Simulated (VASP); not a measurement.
## Geometry relaxation of BN (part 3 of 3)

BN (P6₃/mmc, 4 atoms in the cell); Kohn-Sham DFT of a periodic cell, LDA, VASP PAW LDA potentials, recommended, no spin polarisation (VASP 6.6.1); cutoff 350 eV, 9×9×4 k-mesh, Gaussian smearing of 0.02 eV. The structure derives from an entry of the Crystallography Open Database.

Geometry of the input (Å; fractional positions):
```
2.4982  0.0000  0.0000
-1.2491  2.1635  0.0000
0.0000  0.0000  6.6357
B  0.3333  0.6667  0.2500
B  0.6667  0.3333  0.7500
N  0.3333  0.6667  0.7500
N  0.6667  0.3333  0.2500
```

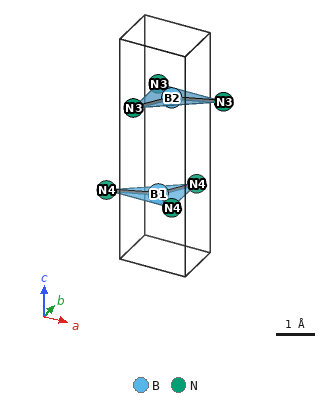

*The geometry at step 4, counting from 0 (polyhedral view of the cell of the calculation, seen slightly off an axis; polyhedra are completed across the faces of the cell; atoms are numbered from 1 in the order of the input).*

## Parts of OUTCAR, continued
```
  FORCE on cell =-STRESS in cart. coord.  units (eV):
  Direction    XX          YY          ZZ          XY          YZ          ZX
  --------------------------------------------------------------------------------------
  -------------------------------------------------------------------------------------
  Total       -0.1064551     -0.1064551     -0.5133986      0.0000000      0.0000000      0.0000000
  in kB       -5.2967298     -5.2967298    -25.5444165      0.0000000      0.0000000      0.0000000
  external PRESSURE =     -12.0459587 kB  Pullay stress =       0.0000000 kB

 VOLUME and BASIS-vectors are now :
 -----------------------------------------------------------------------------
  energy-cutoff  :      350.00
  volume of cell :       32.20
      direct lattice vectors                 reciprocal lattice vectors
     2.475304301 -0.000000000  0.000000000     0.403990733  0.233244159  0.000000000
    -1.237652151  2.143676402  0.000000000     0.000000000  0.466488318  0.000000000
     0.000000000 -0.000000000  6.068501771    -0.000000000 -0.000000000  0.164785319

 POSITION                                       TOTAL-FORCE (eV/Angst)
 -----------------------------------------------------------------------------------
     -0.00000      1.42912      1.51713         0.000000      0.000000      0.000000
      1.23765      0.71456      4.55138        -0.000000      0.000000      0.000000
     -0.00000      1.42912      4.55138         0.000000     -0.000000      0.000000
      1.23765      0.71456      1.51713        -0.000000      0.000000      0.000000
 -----------------------------------------------------------------------------------
    total drift:                               -0.000002      0.000001      0.000000

  FREE ENERGIE OF THE ION-ELECTRON SYSTEM (eV)
  ---------------------------------------------------
  free  energy   TOTEN  =       -38.7336832161 eV

  energy  without entropy=      -38.7336832161  energy(sigma->0) =      -38.73368322

--------------------------------------- Ionic step        6  -------------------------------------------

 number of electron      15.9999998 magnetization

------------------------ aborting loop because EDIFF is reached ----------------------------------------

  FORCE on cell =-STRESS in cart. coord.  units (eV):
  Direction    XX          YY          ZZ          XY          YZ          ZX
  --------------------------------------------------------------------------------------
  -------------------------------------------------------------------------------------
  Total       -0.3793402     -0.3793402     -0.0529339      0.0000000      0.0000000      0.0000000
  in kB      -19.2235018    -19.2235017     -2.6824887      0.0000000      0.0000000      0.0000000
  external PRESSURE =     -13.7098307 kB  Pullay stress =       0.0000000 kB

 VOLUME and BASIS-vectors are now :
 -----------------------------------------------------------------------------
  energy-cutoff  :      350.00
  volume of cell :       31.62
      direct lattice vectors                 reciprocal lattice vectors
     2.478697554 -0.000000000  0.000000000     0.403437684  0.232924856  0.000000000
    -1.239348777  2.146615045  0.000000000     0.000000000  0.465849712  0.000000000
     0.000000000 -0.000000000  5.941952911    -0.000000000 -0.000000000  0.168294838

 POSITION                                       TOTAL-FORCE (eV/Angst)
 -----------------------------------------------------------------------------------
     -0.00000      1.43108      1.48549        -0.000000      0.000000      0.000000
      1.23935      0.71554      4.45646         0.000000     -0.000000      0.000000
     -0.00000      1.43108      4.45646         0.000000     -0.000000      0.000000
      1.23935      0.71554      1.48549        -0.000000     -0.000000      0.000000
 -----------------------------------------------------------------------------------
    total drift:                               -0.000002      0.000001      0.000000

  FREE ENERGIE OF THE ION-ELECTRON SYSTEM (eV)
  ---------------------------------------------------
  free  energy   TOTEN  =       -38.7389291936 eV

  energy  without entropy=      -38.7389291936  energy(sigma->0) =      -38.73892919

--------------------------------------- Ionic step        7  -------------------------------------------

 number of electron      15.9999998 magnetization

------------------------ aborting loop because EDIFF is reached ----------------------------------------

  FORCE on cell =-STRESS in cart. coord.  units (eV):
  Direction    XX          YY          ZZ          XY          YZ          ZX
  --------------------------------------------------------------------------------------
  -------------------------------------------------------------------------------------
  Total        1.0719681      1.0719681      0.1362708      0.0000000     -0.0000000     -0.0000000
  in kB       55.2395436     55.2395434      7.0221634      0.0000000     -0.0000000     -0.0000000
  external PRESSURE =      39.1670835 kB  Pullay stress =       0.0000000 kB

 VOLUME and BASIS-vectors are now :
 -----------------------------------------------------------------------------
  energy-cutoff  :      350.00
  volume of cell :       31.09
      direct lattice vectors                 reciprocal lattice vectors
     2.465840683 -0.000000000  0.000000000     0.405541204  0.234139324  0.000000000
    -1.232920341  2.135480668 -0.000000000     0.000000000  0.468278648  0.000000000
     0.000000000 -0.000000000  5.904480476    -0.000000000  0.000000000  0.169362911

 POSITION                                       TOTAL-FORCE (eV/Angst)
 -----------------------------------------------------------------------------------
     -0.00000      1.42365      1.47612         0.000000     -0.000000     -0.000000
      1.23292      0.71183      4.42836        -0.000000      0.000000      0.000000
     -0.00000      1.42365      4.42836         0.000000     -0.000000     -0.000000
      1.23292      0.71183      1.47612        -0.000000      0.000000      0.000000
 -----------------------------------------------------------------------------------
    total drift:                               -0.000002      0.000001      0.000000

  FREE ENERGIE OF THE ION-ELECTRON SYSTEM (eV)
  ---------------------------------------------------
  free  energy   TOTEN  =       -38.7350382844 eV

  energy  without entropy=      -38.7350382844  energy(sigma->0) =      -38.73503828

--------------------------------------- Ionic step        8  -------------------------------------------

 number of electron      15.9999998 magnetization

 Free energy of the ion-electron system (eV)
  ---------------------------------------------------
  ext. energy  EPLUGINS =         0.00000000
  ---------------------------------------------------
  free energy    TOTEN  =       -38.73948500 eV

  energy without entropy =      -38.73948500  energy(sigma->0) =      -38.73948500

 E-fermi :   3.5267     XC(G=0): -11.2970     alpha+bet :-12.7969

 val. band max:        3.3783019856   @ k =   0.3333   0.2222   0.0000
 cond. band min:       7.4958442516   @ k =   0.4444   0.1111   0.2500
 fundamental gap:      4.1175422661
 Fermi energy:         3.5266558704

 k-point     1 :       0.0000    0.0000    0.0000
  band No.  band energies     occupation
      1     -14.6890      2.00000
      2     -13.9996      2.00000
      3      -3.7982      2.00000
      4      -0.1862      2.00000
      5       1.9907      2.00000
      6       1.9907      2.00000
      7       2.0923      2.00000
      8       2.0923      2.00000
      9       9.2367      0.00000
     10      14.8828      0.00000
     11      14.9499      0.00000
     12      14.9556      0.00000

 k-point     2 :       0.1111   -0.0000    0.0000
  band No.  band energies     occupation
      1     -14.4369      2.00000
      2     -13.7654      2.00000
      3      -3.4507      2.00000
      4       0.1115      2.00000
      5       1.0297      2.00000
      6       1.1450      2.00000
      7       1.5275      2.00000
      8       1.6485      2.00000
      9       9.6596      0.00000
     10      14.5392      0.00000
     11      14.7117      0.00000
     12      15.1862      0.00000

 k-point     3 :       0.2222   -0.0000    0.0000
  band No.  band energies     occupation
      1     -13.7058      2.00000
      2     -13.0887      2.00000
      3      -2.4359      2.00000
      4      -1.2096      2.00000
      5      -1.0370      2.00000
      6       0.5391      2.00000
      7       0.6871      2.00000
      8       0.9537      2.00000
      9      10.6871      0.00000
     10      12.9444      0.00000
     11      13.5062      0.00000
     12      14.1814      0.00000

 k-point     4 :       0.3333    0.0000    0.0000
  band No.  band energies     occupation
      1     -12.5923      2.00000
      2     -12.0846      2.00000
      3      -3.6770      2.00000
      4      -3.4506      2.00000
      5      -0.8459      2.00000
      6      -0.3651      2.00000
      7      -0.2009      2.00000
      8       2.1619      2.00000
      9       9.9373      0.00000
     10      11.6060      0.00000
     11      12.0246      0.00000
     12      13.7283      0.00000

 k-point     5 :       0.4444   -0.0000    0.0000
  band No.  band energies     occupation
      1     -11.4557      2.00000
      2     -11.1809      2.00000
      3      -5.4563      2.00000
      4      -5.2773      2.00000
      5      -0.8744      2.00000
      6      -0.7008      2.00000
      7       0.9184      2.00000
      8       3.0456      2.00000
      9       7.6519      0.00000
     10       9.8613      0.00000
     11      13.1211      0.00000
     12      13.4807      0.00000

 [... the levels of 18 k-points are left out ...]

 k-point    24 :       0.3333    0.3333    0.2500
  band No.  band energies     occupation
      1     -10.5007      2.00000
      2     -10.5007      2.00000
      3      -4.9764      2.00000
      4      -4.7119      2.00000
      5      -3.7911      2.00000
      6      -3.7911      2.00000
      7       3.1392      2.00000
      8       3.1392      2.00000
      9       8.1364      0.00000
     10       8.1364      0.00000
     11      13.8387      0.00000
     12      16.5590      0.00000

 [... further k-points ...]

------------------------ aborting loop because EDIFF is reached ----------------------------------------

  FORCE on cell =-STRESS in cart. coord.  units (eV):
  Direction    XX          YY          ZZ          XY          YZ          ZX
  --------------------------------------------------------------------------------------
  -------------------------------------------------------------------------------------
  Total       -0.0013544     -0.0013544      0.0021207      0.0000000      0.0000000     -0.0000000
  in kB       -0.0689369     -0.0689369      0.1079345      0.0000000      0.0000000     -0.0000000
  external PRESSURE =      -0.0099797 kB  Pullay stress =       0.0000000 kB

 VOLUME and BASIS-vectors are now :
 -----------------------------------------------------------------------------
  energy-cutoff  :      350.00
  volume of cell :       31.48
      direct lattice vectors                 reciprocal lattice vectors
     2.475352134 -0.000000000  0.000000000     0.403982927  0.233239652  0.000000000
    -1.237676067  2.143717827 -0.000000000     0.000000000  0.466479304  0.000000000
     0.000000000 -0.000000000  5.932202402    -0.000000000  0.000000000  0.168571457

 POSITION                                       TOTAL-FORCE (eV/Angst)
 -----------------------------------------------------------------------------------
     -0.00000      1.42915      1.48305        -0.000000      0.000000      0.000000
      1.23768      0.71457      4.44915         0.000000     -0.000000      0.000000
     -0.00000      1.42915      4.44915         0.000000      0.000000      0.000000
      1.23768      0.71457      1.48305        -0.000000     -0.000000      0.000000
 -----------------------------------------------------------------------------------
    total drift:                               -0.000002      0.000001      0.000000

  FREE ENERGIE OF THE ION-ELECTRON SYSTEM (eV)
  ---------------------------------------------------
  free  energy   TOTEN  =       -38.7394849976 eV

  energy  without entropy=      -38.7394849976  energy(sigma->0) =      -38.73948500

 reached required accuracy - stopping structural energy minimisation
```

## CONTCAR
```
BN
   1.00000000000000
     2.4753521339359499   -0.0000000000000000    0.0000000000000000
    -1.2376760669679749    2.1437178266894747   -0.0000000000000000
     0.0000000000000000   -0.0000000000000000    5.9322024022735684
  B               N
     2     2
Direct
     0.3333333300000021    0.6666666699999979    0.2500000000000000
     0.6666666699999979    0.3333333300000021    0.7500000000000000
     0.3333333300000021    0.6666666699999979    0.7500000000000000
     0.6666666699999979    0.3333333300000021    0.2500000000000000

  0.00000000E+00  0.00000000E+00  0.00000000E+00
  0.00000000E+00  0.00000000E+00  0.00000000E+00
  0.00000000E+00  0.00000000E+00  0.00000000E+00
  0.00000000E+00  0.00000000E+00  0.00000000E+00
```

## Trajectory as extended XYZ (Å, eV, eV/Å), 8 frames, from step=0 to step=7
```
4
Lattice="2.4982 0.0000 0.0000 -1.2491 2.1635 0.0000 0.0000 0.0000 6.6357" Properties=species:S:1:pos:R:3:forces:R:3 step=0 energy=-38.55965
B     0.0000    1.4424    1.6589    0.0000   0.0000   0.0000
B     1.2491    0.7212    4.9768    0.0000   0.0000   0.0000
N     0.0000    1.4424    4.9768    0.0000   0.0000   0.0000
N     1.2491    0.7212    1.6589    0.0000   0.0000   0.0000
4
Lattice="2.4053 0.0000 0.0000 -1.2027 2.0831 0.0000 0.0000 -0.0000 6.4102" Properties=species:S:1:pos:R:3:forces:R:3 step=1 energy=-38.45843
B     0.0000    1.3887    1.6026    0.0000   0.0000   0.0000
B     1.2027    0.6944    4.8077    0.0000   0.0000   0.0000
N     0.0000    1.3887    4.8077    0.0000   0.0000   0.0000
N     1.2027    0.6944    1.6026    0.0000   0.0000   0.0000
4
Lattice="2.4624 0.0000 0.0000 -1.2312 2.1325 0.0000 0.0000 -0.0000 6.5488" Properties=species:S:1:pos:R:3:forces:R:3 step=2 energy=-38.62447
B     0.0000    1.4217    1.6372    0.0000   0.0000   0.0000
B     1.2312    0.7108    4.9116    0.0000   0.0000   0.0000
N     0.0000    1.4217    4.9116    0.0000   0.0000   0.0000
N     1.2312    0.7108    1.6372    0.0000   0.0000   0.0000
4
Lattice="2.4679 0.0000 0.0000 -1.2340 2.1373 0.0000 0.0000 -0.0000 6.3434" Properties=species:S:1:pos:R:3:forces:R:3 step=3 energy=-38.68801
B     0.0000    1.4249    1.5858    0.0000   0.0000   0.0000
B     1.2340    0.7124    4.7575    0.0000   0.0000   0.0000
N     0.0000    1.4249    4.7575    0.0000   0.0000   0.0000
N     1.2340    0.7124    1.5858    0.0000   0.0000   0.0000
4
Lattice="2.4753 -0.0000 0.0000 -1.2377 2.1437 0.0000 0.0000 -0.0000 6.0685" Properties=species:S:1:pos:R:3:forces:R:3 step=4 energy=-38.73368
B     0.0000    1.4291    1.5171    0.0000   0.0000   0.0000
B     1.2377    0.7146    4.5514    0.0000   0.0000   0.0000
N     0.0000    1.4291    4.5514    0.0000   0.0000   0.0000
N     1.2377    0.7146    1.5171    0.0000   0.0000   0.0000
4
Lattice="2.4787 -0.0000 0.0000 -1.2393 2.1466 0.0000 0.0000 -0.0000 5.9420" Properties=species:S:1:pos:R:3:forces:R:3 step=5 energy=-38.73893
B     0.0000    1.4311    1.4855    0.0000   0.0000   0.0000
B     1.2393    0.7155    4.4565    0.0000   0.0000   0.0000
N     0.0000    1.4311    4.4565    0.0000   0.0000   0.0000
N     1.2393    0.7155    1.4855    0.0000   0.0000   0.0000
4
Lattice="2.4658 -0.0000 0.0000 -1.2329 2.1355 -0.0000 0.0000 -0.0000 5.9045" Properties=species:S:1:pos:R:3:forces:R:3 step=6 energy=-38.73504
B     0.0000    1.4237    1.4761    0.0000   0.0000   0.0000
B     1.2329    0.7118    4.4284    0.0000   0.0000   0.0000
N     0.0000    1.4237    4.4284    0.0000   0.0000   0.0000
N     1.2329    0.7118    1.4761    0.0000   0.0000   0.0000
4
Lattice="2.4754 -0.0000 0.0000 -1.2377 2.1437 -0.0000 0.0000 -0.0000 5.9322" Properties=species:S:1:pos:R:3:forces:R:3 step=7 energy=-38.73949
B     0.0000    1.4291    1.4831    0.0000   0.0000   0.0000
B     1.2377    0.7146    4.4492    0.0000   0.0000   0.0000
N     0.0000    1.4291    4.4492    0.0000   0.0000   0.0000
N     1.2377    0.7146    1.4831    0.0000   0.0000   0.0000
```

## Summary

```tsv
quantity	value
outcome	converged
space group (tolerance 0.01 Å)	P6₃/mmc (194)
electrons treated	16
free energy	−38.7395 eV
Fermi energy	3.527 eV
gap on the k-point mesh	4.12 eV
pressure	0.00 GPa
final volume	31.48 Å³
largest force (length of the vector) at the end	under 0.001 eV/Å
final cell	a = 2.475 Å, b = 2.475 Å, c = 5.932 Å, α = 90.00°, β = 90.00°, γ = 120.00°
hardware	1 thread of Intel Xeon (Granite Rapids), 64 GiB of memory available, shared host
wall time	17 s
peak memory	0.12 GiB
```

## Notes

The volume changed by more than 5 % on the plane waves of the start, so the result carries a basis error; a second relaxation from the end is advised.

Checking the settings:

A setting needs another look in the VASP run above. ENCUT = 350 eV lies below the default cutoff (ENMAX) of the N potential. An incomplete basis shows most in the stress, where it acts as a false pressure (Pulay stress), and so also in a relaxed cell. The usual choice for stresses is about 1.3 times the largest ENMAX.

The run was repeated with this line in the INCAR, and nothing else changed:

```
ENCUT = 520
```

|  | first run | second run |
| --- | --- | --- |
| relaxed volume per atom (Å³) | 7.87 | 8.68 |
| relaxed length of the first cell vector (Å) | 2.475 | 2.491 |
| relaxed length of the third cell vector (Å) | 5.932 | 6.465 |
| gap on the k mesh (eV) | 4.12 | 4.20 |

With the change the relaxed volume per atom grows by 0.81 Å³ (10 %) and the gap rises by 0.08 eV. As far as this setting goes, the second run's values are the better ones. The other settings and the input cell are as before, and weren't tested.

Both runs used VASP 6.6.1, the later one in a build with local bug fixes that don't change this comparison. The second took 45 s on one core of an Intel Xeon 6975P-C, on a shared host.

Command line:

```sh
cat potpaw_LDA.64/B/POTCAR potpaw_LDA.64/N/POTCAR > POTCAR
mpirun -np 1 vasp_std > vasp.out
```
